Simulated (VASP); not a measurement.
# BeOs3: convergence with the SCF solver and smearing, part 5 of 5

Aim: find what the SCF solver and smearing change for BeOs3, and what they cost. The atoms are off their equilibrium sites, so that forces can be compared too. The series runs use PBEsol, on a cell relaxed with PBE. The cell is invented: it takes the structure of a Materials Project entry for MgRh3 (space group 44 there), with all of its atoms replaced by other elements, volume scaled by an estimate. It may not be a known or stable phase.

VASP 6.6.1, plane waves and PAW; the level of theory is named at each step.

Still holding for the runs below: The k-mesh is coarse for a metal.

So far. Step 19 (Smearing: ISMEAR = 1, SIGMA = 0.1): Against the run before the energy at zero width moves by -0.09 meV an atom while the pressure stays within 0.01 GPa, after 15 cycles in 67 s. The entropy term T·S comes to 0.02 meV an atom in size.

## Step 20: Smearing: ISMEAR = 1, SIGMA = 0.2

Level of this step: PBEsol; plane waves and PAW (Os, Be); invented cell (VASP).

File INCAR:

```
SYSTEM = BeOs3
PREC = Accurate
ENCUT = 400
EDIFF = 1E-06
NELM = 100
ISMEAR = 1
SIGMA = 0.2
LREAL = .FALSE.
ALGO = Normal
GGA = PS
LORBIT = 11
LWAVE = .FALSE.
LCHARG = .FALSE.
KPAR = 2
ISIF = 2
```

File POSCAR:

```
BeOs3
1.0
   -1.3664569133      4.3516864410      2.2734699165
    1.3664569133     -4.3516864410      2.2734699165
    1.3664569133      4.3516864410     -2.2734699165
Os Be
3 1
Direct
    0.7281230000      0.0025310000      0.7418340000
    0.2645100000     -0.0014330000      0.2696020000
    0.6890260000      0.6871380000     -0.0003980000
    0.1554780000      0.6490780000      0.4984420000
```

File KPOINTS:

```
Automatic mesh
0
Gamma
5 8 7
0 0 0
```

The projector-augmented-wave data sets are Os and Be (PBE family, release 64).

Launch:

```console
> mpirun -np 2 vasp_std
```

What it wrote:

```text
[... set-up lines as in an earlier step ...]
 entering main loop
       N       E                     dE             d eps       ncg     rms          rms(c)
DAV:   1     0.122885134857E+03    0.12289E+03   -0.10501E+04  4794   0.116E+03
DAV:   2    -0.284839279161E+02   -0.15137E+03   -0.14726E+03  5041   0.398E+02
DAV:   3    -0.422274652594E+02   -0.13744E+02   -0.13252E+02  7071   0.799E+01
DAV:   4    -0.425874534117E+02   -0.35999E+00   -0.35758E+00  5832   0.163E+01
[...]
DAV:  13    -0.398768988042E+02    0.21660E-05   -0.33907E-05  7108   0.543E-02    0.640E-03
DAV:  14    -0.398768974030E+02    0.14012E-05   -0.39751E-06  3421   0.189E-02    0.381E-03
DAV:  15    -0.398768972975E+02    0.10551E-06   -0.46831E-07  2667   0.754E-03
   1 F= -.39876897E+02 E0= -.39877552E+02  d E =0.196487E-02
```

Elapsed: 70 s, on 2 MPI ranks of AMD EPYC 9R14 (Zen 4), shared host; peak memory 0.46 GiB.

OUTCAR, selected parts (step 20):

```text
  Total       -3.2793877     -2.4526537     -2.7947550     -0.0892340     -0.0565945      0.0495139
  in kB      -97.1629305    -72.6681447    -82.8040503     -2.6438583     -1.6768017      1.4670157
  external PRESSURE =     -84.2117085 kB  Pullay stress =       0.0000000 kB

 POSITION                                       TOTAL-FORCE (eV/Angst)
 -----------------------------------------------------------------------------------
      0.02219      6.38578     -0.02542        -0.169258     -0.050055      0.365922
      1.37146     -2.02116      2.25864        -0.004686      0.083332      0.117563
      1.36333      4.35817      0.85610         0.151461      0.022944     -0.418936
      1.35558      0.02107      0.69594         0.022483     -0.056221     -0.064550
 -----------------------------------------------------------------------------------
    total drift:                                0.000016     -0.000023     -0.000049

  FREE ENERGIE OF THE ION-ELECTRON SYSTEM (eV)
  ---------------------------------------------------
  free  energy   TOTEN  =       -39.8768972975 eV

  energy  without entropy=      -39.8788621650  energy(sigma->0) =      -39.87755225

[... 2 parts as in an earlier step ...]

[... 1 further part left out ...]
[key lines of the parts left out:]
E-fermi :   7.6603
```

Against the run before the energy at zero width stays within 0.01 meV an atom; the pressure moves by -0.01 GPa, after 15 cycles in 70 s. The entropy term T·S comes to 0.49 meV an atom in size.

## Step 21: Smearing: ISMEAR = 1, SIGMA = 0.5

INCAR, as its differences from that of step 20:

```diff
@@ -6,3 +6,3 @@
 ISMEAR = 1
-SIGMA = 0.2
+SIGMA = 0.5
 LREAL = .FALSE.
```

POSCAR is that of step 20.

KPOINTS is that of step 20.

Launch:

```console
> mpirun -np 2 vasp_std
```

What it wrote:

```text
[... set-up lines as in an earlier step ...]
 entering main loop
       N       E                     dE             d eps       ncg     rms          rms(c)
DAV:   1     0.122881993246E+03    0.12288E+03   -0.10501E+04  4794   0.116E+03
DAV:   2    -0.284851554997E+02   -0.15137E+03   -0.14727E+03  5041   0.398E+02
DAV:   3    -0.422229380551E+02   -0.13738E+02   -0.13257E+02  7071   0.800E+01
DAV:   4    -0.425824805948E+02   -0.35954E+00   -0.35724E+00  5832   0.163E+01
[...]
DAV:  13    -0.398716375952E+02    0.44201E-06   -0.24725E-05  5837   0.454E-02    0.696E-03
DAV:  14    -0.398716359186E+02    0.16766E-05   -0.28069E-06  3099   0.152E-02    0.409E-03
DAV:  15    -0.398716355502E+02    0.36844E-06   -0.56247E-07  2672   0.857E-03
   1 F= -.39871636E+02 E0= -.39876481E+02  d E =0.145350E-01
```

Run time: 68 s. Hardware: 2 MPI ranks; peak memory 0.45 GiB; 2.2 min of CPU time.

OUTCAR, selected parts (step 21):

```text
  Total       -3.2384642     -2.5111340     -2.7925484     -0.1128712     -0.0611425      0.0848120
  in kB      -95.9504351    -74.4008229    -82.7386728     -3.3441900     -1.8115525      2.5128411
  external PRESSURE =     -84.3633103 kB  Pullay stress =       0.0000000 kB

 POSITION                                       TOTAL-FORCE (eV/Angst)
 -----------------------------------------------------------------------------------
      0.02219      6.38578     -0.02542        -0.154867     -0.091928      0.375881
      1.37146     -2.02116      2.25864         0.003103      0.103589      0.154692
      1.36333      4.35817      0.85610         0.128129      0.043164     -0.460213
      1.35558      0.02107      0.69594         0.023635     -0.054825     -0.070360
 -----------------------------------------------------------------------------------
    total drift:                                0.000006     -0.000049      0.000050

  FREE ENERGIE OF THE ION-ELECTRON SYSTEM (eV)
  ---------------------------------------------------
  free  energy   TOTEN  =       -39.8716355502 eV

  energy  without entropy=      -39.8861705952  energy(sigma->0) =      -39.87648057

[... 2 parts as in an earlier step ...]

[... 1 further part left out ...]
[key lines of the parts left out:]
E-fermi :   7.6635
```

Against the run before the energy at zero width moves by +0.27 meV an atom and the pressure by -0.02 GPa, after 15 cycles in 68 s. The entropy term T·S comes to 3.63 meV an atom in size.

## Step 22: Smearing: ISMEAR = -5

INCAR, as its differences from that of step 21:

```diff
@@ -5,4 +5,4 @@
 NELM = 100
-ISMEAR = 1
-SIGMA = 0.5
+ISMEAR = -5
+SIGMA = 0.05
 LREAL = .FALSE.
```

POSCAR is that of step 21.

KPOINTS is that of step 21.

Launch:

```console
> mpirun -np 2 vasp_std
```

What it wrote:

```text
[... set-up lines as in an earlier step ...]
 entering main loop
       N       E                     dE             d eps       ncg     rms          rms(c)
DAV:   1     0.122868739496E+03    0.12287E+03   -0.10501E+04  4794   0.116E+03
DAV:   2    -0.284905217603E+02   -0.15136E+03   -0.14748E+03  5041   0.398E+02
DAV:   3    -0.422317164102E+02   -0.13741E+02   -0.13362E+02  7071   0.800E+01
DAV:   4    -0.425913949895E+02   -0.35968E+00   -0.35765E+00  5832   0.163E+01
[...]
DAV:  13    -0.398775742181E+02    0.17827E-05   -0.26015E-05  5138   0.462E-02    0.688E-03
DAV:  14    -0.398775722640E+02    0.19540E-05   -0.19794E-06  2891   0.120E-02    0.429E-03
DAV:  15    -0.398775720115E+02    0.25255E-06   -0.52899E-07  2675   0.934E-03
   1 F= -.39877572E+02 E0= -.39877572E+02  d E =0.000000E+00
 -----------------------------------------------------------------------------
|                                                                             |
|           W    W    AA    RRRRR   N    N  II  N    N   GGGG   !!!           |
|           W    W   A  A   R    R  NN   N  II  NN   N  G    G  !!!           |
|           W    W  A    A  R    R  N N  N  II  N N  N  G       !!!           |
|           W WW W  AAAAAA  RRRRR   N  N N  II  N  N N  G  GGG   !            |
|           WW  WW  A    A  R   R   N   NN  II  N   NN  G    G                |
|           W    W  A    A  R    R  N    N  II  N    N   GGGG   !!!           |
|                                                                             |
|     Tetrahedron method does not include variations of the Fermi             |
|     occupations, so forces and stress will be inaccurate. We suggest        |
|     using a different smearing scheme ISMEAR = 1 or 2 for metals in         |
|     relaxations.                                                            |
|                                                                             |
 -----------------------------------------------------------------------------
```

The job ended after 66 s (2 MPI ranks; peak memory 0.45 GiB).

From OUTCAR (step 22):

```text
  Total       -3.3353408     -2.4931513     -2.6630480     -0.1468632     -0.0369974      0.0774918
  in kB      -98.8207299    -73.8680219    -78.9017868     -4.3513184     -1.0961728      2.2959554
  external PRESSURE =     -83.8635129 kB  Pullay stress =       0.0000000 kB

 POSITION                                       TOTAL-FORCE (eV/Angst)
 -----------------------------------------------------------------------------------
      0.02219      6.38578     -0.02542        -0.173235     -0.013917      0.374591
      1.37146     -2.02116      2.25864        -0.003036      0.050895      0.129338
      1.36333      4.35817      0.85610         0.153892      0.019477     -0.445349
      1.35558      0.02107      0.69594         0.022379     -0.056455     -0.058580
 -----------------------------------------------------------------------------------
    total drift:                               -0.000004     -0.000003      0.000074

  FREE ENERGIE OF THE ION-ELECTRON SYSTEM (eV)
  ---------------------------------------------------
  free  energy   TOTEN  =       -39.8775720115 eV

  energy  without entropy=      -39.8775720115  energy(sigma->0) =      -39.87757201

[... 2 parts as in an earlier step ...]

[... 1 further part left out ...]
[key lines of the parts left out:]
E-fermi :   7.6705
```

With tetrahedra the forces and stress of a metal are not exact derivatives of the energy.

Against the first of the series the energy at zero width moves by -0.09 meV an atom and the pressure by +0.02 GPa, after 15 cycles in 66 s.

## Step 23: The smearing series as a table

This step: convergence of PBEsol results with the smearing; plane waves and PAW; invented cell (VASP 6.6.1).

This step runs nothing: it gathers the runs above.

Differences are taken from the run with ISMEAR = -1, SIGMA = 0.01. Results of the series, by row:

| setting | status | energy less the reference (meV/atom) | pressure (GPa) | largest force difference (meV/Å) | SCF cycles | wall time (s) |
| --- | --- | --- | --- | --- | --- | --- |
| ISMEAR = -1, SIGMA = 0.01 | converged | 0 | -8.407 | 0 | 15 | 71 |
| ISMEAR = -1, SIGMA = 0.05 | converged | -0.06951 | -8.367 | 21.73 | 15 | 70 |
| ISMEAR = -1, SIGMA = 0.1 | converged | 0.1799 | -8.215 | 34.27 | 15 | 72 |
| ISMEAR = -1, SIGMA = 0.2 | converged | 1.174 | -7.6 | 115.7 | 15 | 72 |
| ISMEAR = -1, SIGMA = 0.5 | converged | 3.1 | -3.341 | 559.6 | 16 | 75 |
| ISMEAR = 1, SIGMA = 0.01 | converged | -0.005322 | -8.409 | 10.82 | 15 | 67 |
| ISMEAR = 1, SIGMA = 0.05 | converged | 0.001295 | -8.408 | 4.768 | 15 | 68 |
| ISMEAR = 1, SIGMA = 0.1 | converged | -0.0877 | -8.408 | 15.73 | 15 | 67 |
| ISMEAR = 1, SIGMA = 0.2 | converged | -0.08295 | -8.421 | 26.53 | 15 | 70 |
| ISMEAR = 1, SIGMA = 0.5 | converged | 0.185 | -8.436 | 63.66 | 15 | 68 |
| ISMEAR = -5 | converged | -0.08789 | -8.386 | 38.31 | 15 | 66 |

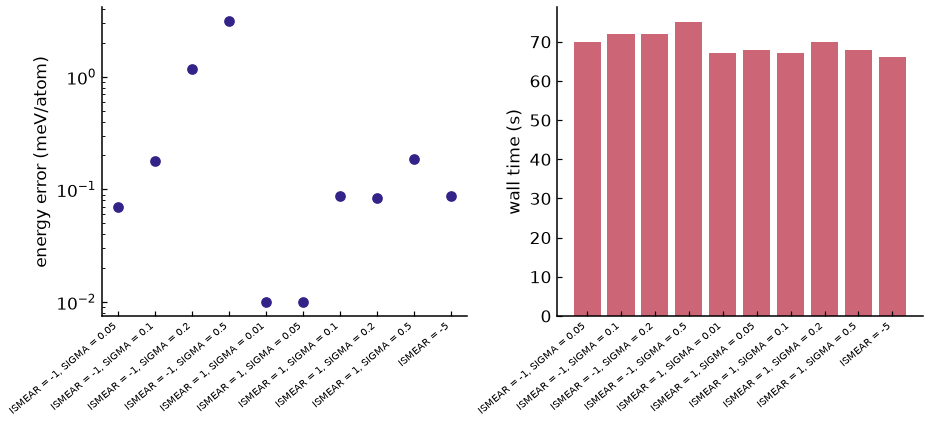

The energy error in size, against the reference run (errors under 0.01 are drawn at 0.01), and the wall time by setting.

## Step 24: What came out

```
fewest SCF cycles                          : ALGO = Normal (15)
most SCF cycles among converged runs       : IMIX = 1, AMIX = 0.2 (32)
spread of the pressure over the SCF solver : 0.0363 GPa
spread of the energy over the SCF solver   : 2.8e-4 meV/atom
spread of the pressure over the smearing   : 5.10 GPa
spread of the energy over the smearing     : 3.19 meV/atom
```

**Reading.** All SCF solvers that converged agree within 0.05 meV an atom. No setting beats the 72 s of ALGO = Normal by a fifth or more; the slowest converged run is IMIX = 1, AMIX = 0.2, at 2.2 min. On a shared host such times are rough. The usual rule keeps the entropy term T·S under 1 meV an atom, which holds up to a width of 0.01 eV for Fermi-Dirac and 0.2 eV for first-order Methfessel-Paxton. That rule is made for Methfessel-Paxton; with the other schemes the zero-width estimate is the energy to use. Farthest in energy from the narrowest smearing lies ISMEAR = -1, SIGMA = 0.5 (+3.1 meV an atom, +5.07 GPa, 559.6 meV/Å in forces). On a fixed mesh a narrow width is not the exact answer for a metal: it samples the Fermi surface more noisily. ALGO = Damped did not converge.

## Rerun: too few bands and LASPH was left off

This part doesn't show the input or log of the run discussed here.

The log of the single point of BeOs3 at PBEsol with SIGMA = 0.5 and ISMEAR = -1 has this warning:

```text
 -----------------------------------------------------------------------------
|                                                                             |
|           W    W    AA    RRRRR   N    N  II  N    N   GGGG   !!!           |
|           W    W   A  A   R    R  NN   N  II  NN   N  G    G  !!!           |
|           W    W  A    A  R    R  N N  N  II  N N  N  G       !!!           |
|           W WW W  AAAAAA  RRRRR   N  N N  II  N  N N  G  GGG   !            |
|           WW  WW  A    A  R   R   N   NN  II  N   NN  G    G                |
|           W    W  A    A  R    R  N    N  II  N    N   GGGG   !!!           |
|                                                                             |
|     Your highest band is occupied at some k-points! Unless you are          |
|     performing a calculation for an insulator or semiconductor, without     |
|     unoccupied bands, you have included TOO FEW BANDS!! Please increase     |
|     the parameter NBANDS in file INCAR to ensure that the highest band      |
|     is unoccupied at all k-points. It is always recommended to include      |
|     a few unoccupied bands to accelerate the convergence of                 |
|     molecular-dynamics runs (even for insulators or semiconductors),        |
|     since the presence of unoccupied bands improves wavefunction            |
|     prediction and helps to suppress 'band-crossings'.                      |
|                                                                             |
 -----------------------------------------------------------------------------
```

With 17 bands, the top one holds electrons at some k points. With no empty band above it, the run can't tell whether further states should hold some too. If they should, the Fermi level and all that follows from it are off.

The input of the same run doesn't set LASPH, which is off by default. Inside the PAW spheres, exchange and correlation then miss part of what the density's non-spherical shape contributes. That usually matters most for d and f shells, such as those of Os, and VASP doesn't warn of it.

The rerun has more bands and turns LASPH on. Changes to INCAR:

```diff
+NBANDS = 40
+LASPH = .TRUE.
```

The runs side by side:

| run | bands | LASPH | pressure (GPa) | wall time |
| --- | --- | --- | --- | --- |
| first run | 17 | off | -3.34 | 75 s |
| the same again | 17 | off | -3.34 | 66 s |
| test | 32 | on | -3.29 | 1.8 min |
| rerun | 40 | on | -3.28 | 1.7 min |

The last two rows agree within 0.01 GPa, so these results are converged in these settings to about that. The warning on the bands is gone from the rerun's log. The first run was on 2 MPI ranks of AMD EPYC 9R14 (Zen 4), shared host. The new runs used another build of VASP 6.6.1, on 2 MPI ranks of AMD EPYC (Zen 3) in a virtual machine, shared host.

The pressure goes from -3.34 to -3.28 GPa. The other numbers above are still those of the first settings.

[Lines on the potential files, build, host, timing and source positions are cut from VASP's logs without a mark.]

[Logs are printed without paths, hosts, clocks, repeated set-up lines and the standing remarks that a program may print on its own settings, such as how far it seeks lower states.]

[Hosts, paths, dates, database ids (printed as entryN), source tags and the programs' standing remarks are cut or masked in the printed files.]

[In band tables of VASP the shares of atoms and orbitals are scaled to a sum of 1 inside the atoms' spheres.]
